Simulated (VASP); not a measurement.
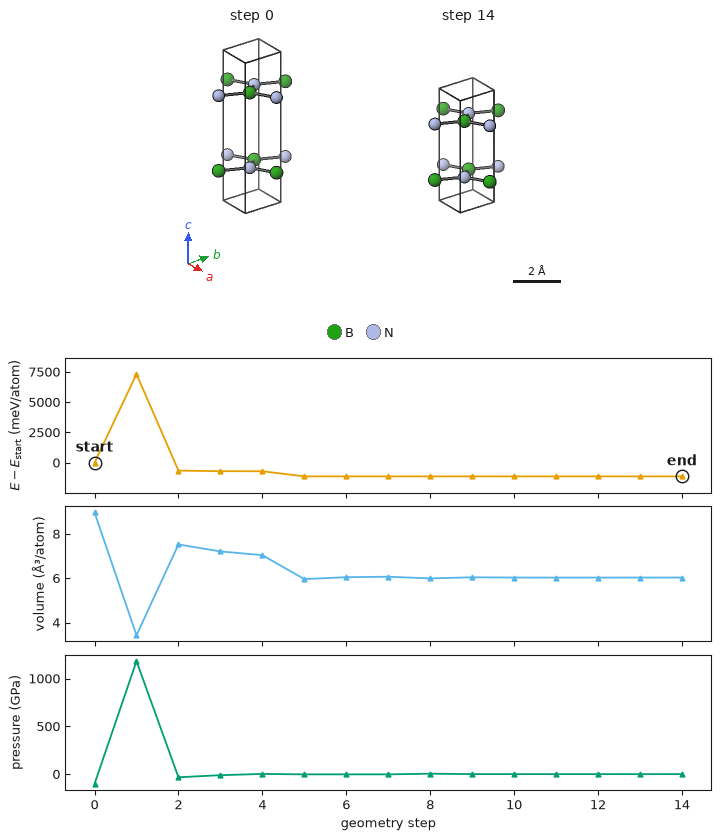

First and last geometry of a relaxation of a crystal of BN (set up in P6_3/mmc), with the history of the run. Style: ball-and-stick. Shown: the cell of the calculation, slightly off an axis.

The run lets cell and atoms move.

Level of theory: Kohn-Sham DFT of a periodic cell, PBE with D3(BJ), VASP PAW PBE potentials, recommended (VASP).

Input file:
```
ALGO = Fast
EDIFF = 1E-7
EDIFFG = -0.002
ENCUT = 200
GGA = PE
IBRION = 2
ISIF = 3
ISMEAR = 0
IVDW = 12
KPAR = 4
LASPH = T
LCHARG = F
LREAL = F
LWAVE = F
NELM = 80
NSW = 80
PREC = Accurate
SIGMA = 0.02
```

Run as
```bash
cat potpaw_PBE.64/B/POTCAR potpaw_PBE.64/N/POTCAR > POTCAR
mpirun -np 4 vasp_std > vasp.out
```

### Did the run converge, and what did it change?

It converged. No atom moves by more than 0.005 Å relative to the cell. Cell: a = b 2.498 → 2.374 Å (−5.0 %), c 6.636 → 4.942 Å (−25.5 %). Volume −32.8 %. Near-neighbour distances that change, for instance: B–N 1.442 → 1.370 Å. The space group stays P6_3/mmc (No. 194). Over 14 geometry steps the energy falls by 1132 meV per atom. All forces vanish by symmetry, so only the cell relaxes. The pressure goes from −101.59 to 0.00 GPa. At step 1 the optimiser overshot: the energy rose above the start, and later steps came back. The volume changes by over a tenth within one run on a fixed set of plane waves, so the end point should be relaxed again from the new cell.

Timing: the PBE+D3(BJ) cell relaxation behind this (4 atoms in its input) took 29 s (wall time) on 4 MPI ranks of Intel Xeon Platinum 8259CL (Skylake/Cascade Lake). The host was shared with other jobs, which can slow a run.

A second look at the settings:

There is a fault in the input of the VASP run above. ENCUT = 200 eV lies below the default cutoff (ENMAX) of the N potential. An incomplete basis shows most in the stress, where it acts as a false pressure (Pulay stress), and so also in a relaxed cell. The usual choice for stresses is about 1.3 times the largest ENMAX.

So the calculation was run again with this line in the INCAR, and nothing else changed:

```
ENCUT = 520
```

|  | first run | second run |
| --- | --- | --- |
| relaxed volume per atom (Å³) | 6.03 | 8.96 |
| relaxed length of the first cell vector (Å) | 2.374 | 2.507 |
| relaxed length of the third cell vector (Å) | 4.942 | 6.586 |
| gap on the k mesh (eV) | 4.09 | 4.27 |

With the change the relaxed volume per atom grows by 2.93 Å³ (49 %) and the gap rises by 0.18 eV. As far as this setting goes, the second run's values are the better ones. The other settings and the input cell are as before, and weren't tested.

Both runs used VASP 6.6.1, the later one in a build with local bug fixes that don't change this comparison. The second took 147 s on one core of an Intel Xeon Platinum 8259CL, on a shared host.
